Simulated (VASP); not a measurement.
**Potential calculation, with input and output: GaBPN (part 2 of 2)**

GaBPN (interface cell, 16 atoms in the cell); Kohn-Sham DFT of a periodic cell, LDA, VASP PAW LDA potentials, recommended, no spin polarisation (VASP 6.6.1); cutoff 220 eV, 3×2×1 k-mesh, Gaussian smearing of 0.05 eV. 

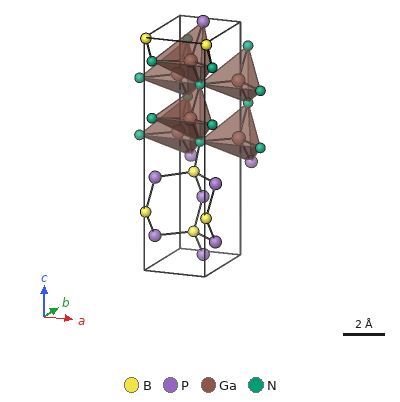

Figure 1. The structure (polyhedral view of the cell of the calculation, seen slightly off an axis; polyhedra are completed across the faces of the cell). An atom can appear more than once, as a periodic image.

Parts of OUTCAR, continued:
```
 k-point     2 :       0.3333    0.0000    0.0000
  band No.  band energies     occupation
      1      -9.6775      2.00000
      2      -9.4355      2.00000
      3      -9.1746      2.00000
      4      -9.1144      2.00000
      5      -7.3419      2.00000
      6      -7.3387      2.00000
      7      -7.2922      2.00000
      8      -7.2867      2.00000
      9      -7.2589      2.00000
     10      -7.2583      2.00000
     11      -7.2054      2.00000
     12      -7.2014      2.00000
     13      -7.1621      2.00000
     14      -7.1359      2.00000
     15      -7.1067      2.00000
     16      -7.0562      2.00000
     17      -7.0482      2.00000
     18      -7.0170      2.00000
     19      -6.9438      2.00000
     20      -6.9417      2.00000
     21      -6.8978      2.00000
     22      -6.6768      2.00000
     23      -6.2354      2.00000
     24      -5.5957      2.00000
     25      -5.3235      2.00000
     26      -4.2268      2.00000
     27      -3.0866      2.00000
     28      -2.7236      2.00000
     29      -0.1818      2.00000
     30      -0.1576      2.00000
     31       0.0354      2.00000
     32       0.1489      2.00000
     33       0.5984      2.00000
     34       1.2612      2.00000
     35       1.8596      2.00000
     36       1.8734      2.00000
     37       1.9929      2.00000
     38       2.5424      2.00000
     39       2.7365      2.00000
     40       2.9523      2.00000
     41       3.0619      2.00000
     42       3.2592      2.00000
     43       3.5655      2.00000
     44       3.6752      2.00000
     45       3.7499      2.00000
     46       4.0180      2.00000
     47       4.4295      2.00000
     48       4.5063      2.00000
     49       4.9001      2.00000
     50       4.9560      2.00000
     51       6.1885      2.00000
     52       7.5327      2.00000
     53       9.7583      0.00000
     54      10.0643      0.00000
     55      10.3112      0.00000
     56      10.5330      0.00000
     57      11.2502      0.00000
     58      11.8546      0.00000
     59      12.1922      0.00000
     60      12.2906      0.00000
     61      12.8407      0.00000
     62      13.1677      0.00000
     63      13.2355      0.00000
     64      14.2261      0.00000

 k-point     3 :       0.0000    0.5000    0.0000
  band No.  band energies     occupation
      1      -9.7108      2.00000
      2      -9.7097      2.00000
      3      -9.3974      2.00000
      4      -9.3972      2.00000
      5      -7.3629      2.00000
      6      -7.3627      2.00000
      7      -7.3100      2.00000
      8      -7.3097      2.00000
      9      -7.2979      2.00000
     10      -7.2977      2.00000
     11      -7.2486      2.00000
     12      -7.2485      2.00000
     13      -7.2120      2.00000
     14      -7.2118      2.00000
     15      -7.0707      2.00000
     16      -7.0706      2.00000
     17      -7.0525      2.00000
     18      -7.0524      2.00000
     19      -6.9382      2.00000
     20      -6.9382      2.00000
     21      -6.9371      2.00000
     22      -6.9371      2.00000
     23      -6.3831      2.00000
     24      -6.3828      2.00000
     25      -5.9212      2.00000
     26      -5.9210      2.00000
     27      -4.4381      2.00000
     28      -4.4378      2.00000
     29      -1.3108      2.00000
     30      -1.3105      2.00000
     31       1.0139      2.00000
     32       1.0143      2.00000
     33       1.4568      2.00000
     34       1.4570      2.00000
     35       3.6685      2.00000
     36       3.6687      2.00000
     37       3.9993      2.00000
     38       4.0005      2.00000
     39       4.5071      2.00000
     40       4.5077      2.00000
     41       4.9563      2.00000
     42       4.9565      2.00000
     43       5.0339      2.00000
     44       5.0344      2.00000
     45       5.3163      2.00000
     46       5.3166      2.00000
     47       5.8538      2.00000
     48       5.8540      2.00000
     49       6.4861      2.00000
     50       6.4874      2.00000
     51       6.5619      2.00000
     52       6.5625      2.00000
     53      10.0089      0.00000
     54      10.0095      0.00000
     55      10.9009      0.00000
     56      10.9014      0.00000
     57      11.3053      0.00000
     58      11.3055      0.00000
     59      12.0083      0.00000
     60      12.0086      0.00000
     61      13.3219      0.00000
     62      13.3265      0.00000
     63      13.3575      0.00000
     64      13.3722      0.00000

 k-point     4 :       0.3333    0.5000    0.0000
  band No.  band energies     occupation
      1      -9.4452      2.00000
      2      -9.4442      2.00000
      3      -9.1990      2.00000
      4      -9.1989      2.00000
      5      -7.3429      2.00000
      6      -7.3428      2.00000
      7      -7.3033      2.00000
      8      -7.3031      2.00000
      9      -7.2705      2.00000
     10      -7.2704      2.00000
     11      -7.2288      2.00000
     12      -7.2287      2.00000
     13      -7.1408      2.00000
     14      -7.1408      2.00000
     15      -7.0751      2.00000
     16      -7.0750      2.00000
     17      -7.0003      2.00000
     18      -7.0002      2.00000
     19      -6.9613      2.00000
     20      -6.9613      2.00000
     21      -6.4492      2.00000
     22      -6.4492      2.00000
     23      -5.7496      2.00000
     24      -5.7493      2.00000
     25      -4.8004      2.00000
     26      -4.8001      2.00000
     27      -3.3889      2.00000
     28      -3.3885      2.00000
     29      -0.5931      2.00000
     30      -0.5923      2.00000
     31      -0.2688      2.00000
     32      -0.2685      2.00000
     33       0.2817      2.00000
     34       0.2818      2.00000
     35       0.4470      2.00000
     36       0.4474      2.00000
     37       2.3079      2.00000
     38       2.3082      2.00000
     39       2.6474      2.00000
     40       2.6477      2.00000
     41       3.1024      2.00000
     42       3.1026      2.00000
     43       3.8996      2.00000
     44       3.8998      2.00000
     45       4.8764      2.00000
     46       4.8768      2.00000
     47       5.5507      2.00000
     48       5.5513      2.00000
     49       5.8947      2.00000
     50       5.8951      2.00000
     51       6.9155      2.00000
     52       6.9159      2.00000
     53      11.4432      0.00000
     54      11.4438      0.00000
     55      12.0494      0.00000
     56      12.0496      0.00000
     57      12.6687      0.00000
     58      12.6705      0.00000
     59      12.8629      0.00000
     60      12.8656      0.00000
     61      13.4529      0.00000
     62      13.4595      0.00000
     63      14.0111      0.00000
     64      14.8160      0.00000

------------------------ aborting loop because EDIFF is reached ----------------------------------------

  FORCE on cell =-STRESS in cart. coord.  units (eV):
  Direction    XX          YY          ZZ          XY          YZ          ZX
  --------------------------------------------------------------------------------------
  -------------------------------------------------------------------------------------
  Total      -47.2764999    -45.3283402    -18.3681957      0.0000000     -0.0014544      0.0000000
  in kB     -445.8890019   -427.5149054   -173.2399075      0.0000000     -0.0137177      0.0000000
  external PRESSURE =    -348.8812716 kB  Pullay stress =       0.0000000 kB

 VOLUME and BASIS-vectors are now :
 -----------------------------------------------------------------------------
  energy-cutoff  :      220.00
  volume of cell :      169.87
      direct lattice vectors                 reciprocal lattice vectors
     3.195820709  0.000000000  0.000000000     0.312908668  0.000000000  0.000000000
     0.000000000  4.519572990  0.000000000     0.000000000  0.221259841  0.000000000
     0.000000000  0.000000000 11.761137480     0.000000000  0.000000000  0.085025790

 POSITION                                       TOTAL-FORCE (eV/Angst)
 -----------------------------------------------------------------------------------
      0.00000      0.19984     11.66047         0.000000     -0.192471      0.434583
      1.59791      2.41914      1.53657         0.000000      0.035414      0.010222
      0.00000      0.15942      2.91010         0.000000      0.033833     -0.010013
      1.59791      2.45970      4.54711         0.000000     -0.191755     -0.430869
      0.00000      1.33994      1.43367         0.000000     -0.032460     -0.021570
      1.59791      3.63062      0.07802         0.000000     -0.006160      0.015023
      0.00000      1.37101      4.36853         0.000000     -0.007538     -0.014991
      1.59791      3.59978      3.01305         0.000000     -0.031681      0.017171
      0.00000      4.30740      5.95303         0.000000      0.030650     -0.035037
      1.59791      1.99963      7.33370         0.000000      0.039034     -0.012918
      0.00000      4.25945      8.87359         0.000000      0.042707      0.013532
      1.59791      2.04774     10.25437         0.000000      0.026766      0.034642
      0.00000      0.96402      7.44298         0.000000     -0.060904     -0.104756
      1.59791      3.21757      5.88304         0.000000      0.185711      0.295223
      0.00000      0.95753     10.32460         0.000000      0.189655     -0.299762
      1.59791      3.22380      8.76417         0.000000     -0.060801      0.109521
 -----------------------------------------------------------------------------------
    total drift:                                0.000000      0.000071      0.001114

  FREE ENERGIE OF THE ION-ELECTRON SYSTEM (eV)
  ---------------------------------------------------
  free  energy   TOTEN  =      -109.0953049680 eV

  energy  without entropy=     -109.0953049680  energy(sigma->0) =     -109.09530497
```

CONTCAR:
```
GaBPN
   1.00000000000000
     3.1958207093000000    0.0000000000000000    0.0000000000000000
     0.0000000000000000    4.5195729900000003    0.0000000000000000
     0.0000000000000000    0.0000000000000000   11.7611374804000004
  B               P               Ga              N
     4     4     4     4
Direct
     0.0000000000000000    0.0442159232249182    0.9914409543560083
     0.5000000000000000    0.5352577404504331    0.1306481464397820
     0.0000000000000000    0.0352742761748601    0.2474332784770894
     0.5000000000000000    0.5442319427104394    0.3866215243749380
     0.0000000000000000    0.2964744627395390    0.1218986572705774
     0.5000000000000000    0.8033094503670597    0.0066337752776349
     0.0000000000000000    0.3033498771754850    0.3714380180357253
     0.5000000000000000    0.7964856910364020    0.2561866600934195
     0.0000000000000000    0.9530556934602643    0.5061610136346673
     0.5000000000000000    0.4424380362600999    0.6235534134392893
     0.0000000000000000    0.9424456829692147    0.7544839638799772
     0.5000000000000000    0.4530832277721615    0.8718858176349187
     0.0000000000000000    0.2132994128745480    0.6328453307707562
     0.5000000000000000    0.7119185504547687    0.5002097664695455
     0.0000000000000000    0.2118623457872246    0.8778571215414743
     0.5000000000000000    0.7132976865425746    0.7451806409041879

  0.00000000E+00  0.00000000E+00  0.00000000E+00
  0.00000000E+00  0.00000000E+00  0.00000000E+00
  0.00000000E+00  0.00000000E+00  0.00000000E+00
  0.00000000E+00  0.00000000E+00  0.00000000E+00
  0.00000000E+00  0.00000000E+00  0.00000000E+00
  0.00000000E+00  0.00000000E+00  0.00000000E+00
  0.00000000E+00  0.00000000E+00  0.00000000E+00
  0.00000000E+00  0.00000000E+00  0.00000000E+00
  0.00000000E+00  0.00000000E+00  0.00000000E+00
  0.00000000E+00  0.00000000E+00  0.00000000E+00
  0.00000000E+00  0.00000000E+00  0.00000000E+00
  0.00000000E+00  0.00000000E+00  0.00000000E+00
  0.00000000E+00  0.00000000E+00  0.00000000E+00
  0.00000000E+00  0.00000000E+00  0.00000000E+00
  0.00000000E+00  0.00000000E+00  0.00000000E+00
  0.00000000E+00  0.00000000E+00  0.00000000E+00
```

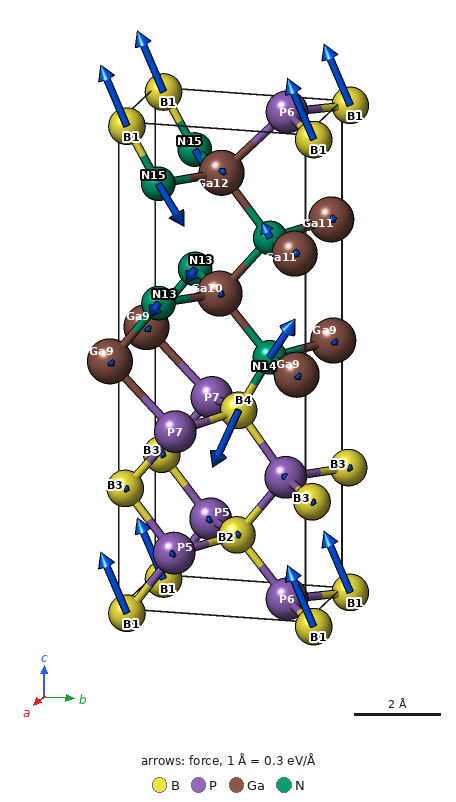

Figure 2. Forces on the atoms as blue arrows (ball-and-stick view of the cell of the calculation, seen slightly off an axis; atoms are numbered from 1 in the order of the input); the smallest are left out. The largest act on B1 (0.48 eV/Å); B4 (0.47 eV/Å); N14, N15 (0.35 eV/Å). 

This output came from the following input.

INCAR:
```
SYSTEM = GaBPN
ALGO = Fast ; EDIFF = 1E-6
ENCUT = 220 ; ISIF = 2
ISMEAR = 0 ; KPAR = 2
LASPH = .True. ; LCHARG = .True.
LREAL = .False. ; LVHAR = .True.
LWAVE = .False. ; NELM = 60
PREC = Accurate ; SIGMA = 0.05
```

KPOINTS:
```
k-points
0
Gamma
  3 2 1
  0 0 0
```

POSCAR:
```
GaBPN                                   
1.0
    3.1958207093      0.0000000000      0.0000000000
    0.0000000000      4.5195729900      0.0000000000
    0.0000000000      0.0000000000     11.7611374804
  B               P               Ga              N             
     4     4     4     4
Direct
     0.0000000000000000    0.0442159232249217    0.9914409543560063
     0.5000000000000000    0.5352577404504308    0.1306481464397811
     0.0000000000000000    0.0352742761748598    0.2474332784770893
     0.5000000000000000    0.5442319427104384    0.3866215243749394
     0.0000000000000000    0.2964744627395416    0.1218986572705799
     0.5000000000000000    0.8033094503670629    0.0066337752776345
     0.0000000000000000    0.3033498771754861    0.3714380180357230
     0.5000000000000000    0.7964856910364044    0.2561866600934189
     0.0000000000000000    0.9530556934602658    0.5061610136346644
     0.5000000000000000    0.4424380362600976    0.6235534134392871
     0.0000000000000000    0.9424456829692117    0.7544839638799802
     0.5000000000000000    0.4530832277721613    0.8718858176349215
     0.0000000000000000    0.2132994128745513    0.6328453307707562
     0.5000000000000000    0.7119185504547713    0.5002097664695487
     0.0000000000000000    0.2118623457872231    0.8778571215414768
     0.5000000000000000    0.7132976865425730    0.7451806409041909
```

Launch command:
```bash
cat potpaw_LDA.64/B/POTCAR potpaw_LDA.64/P/POTCAR potpaw_LDA.64/Ga_d/POTCAR potpaw_LDA.64/N/POTCAR > POTCAR
mpirun -np 8 vasp_std > vasp.out
```

Summary:

- outcome: converged
- electrons treated: 104
- free energy: −109.0953 eV
- gap on the k-point mesh: 1.08 eV
- largest force (length of the vector): 0.475 eV/Å
- hardware: 8 threads of AMD EPYC (Zen 3), 1656 GiB of memory available, shared host
- wall time: 6.6 s (CPU time 44 s)
- peak memory: 0.1 GiB

Remarks:

The mesh needn't hold the band edges, so the true gap of this method can differ. The k-point mesh may be coarse for a cell of this size, so the results may not be converged.

A second look at the settings:

There is a fault in the input of the VASP run above. ENCUT = 220 eV lies below the default cutoff (ENMAX) of the N potential. An incomplete basis shows most in the stress, where it acts as a false pressure (Pulay stress), and so also in a relaxed cell. The usual choice for stresses is about 1.3 times the largest ENMAX.

So the calculation was run again with this line in the INCAR, all else as before:

```
ENCUT = 520
```

|  | first run | second run |
| --- | --- | --- |
| pressure (GPa) | -34.89 | 13.44 |
| gap on the k mesh (eV) | 1.08 | 1.15 |
| largest force on an atom (eV/Å) | 0.475 | 0.469 |

With the change the pressure rises by 48.33 GPa and the gap rises by 0.07 eV. As far as this setting goes, the second run's values are the better ones. The other settings and the input cell are as before, and weren't tested.

Both runs used VASP 6.6.1, the later one in a build with local bug fixes that don't change this comparison. The second took 76 s on one core of an Intel Xeon Platinum 8259CL, on a shared host.
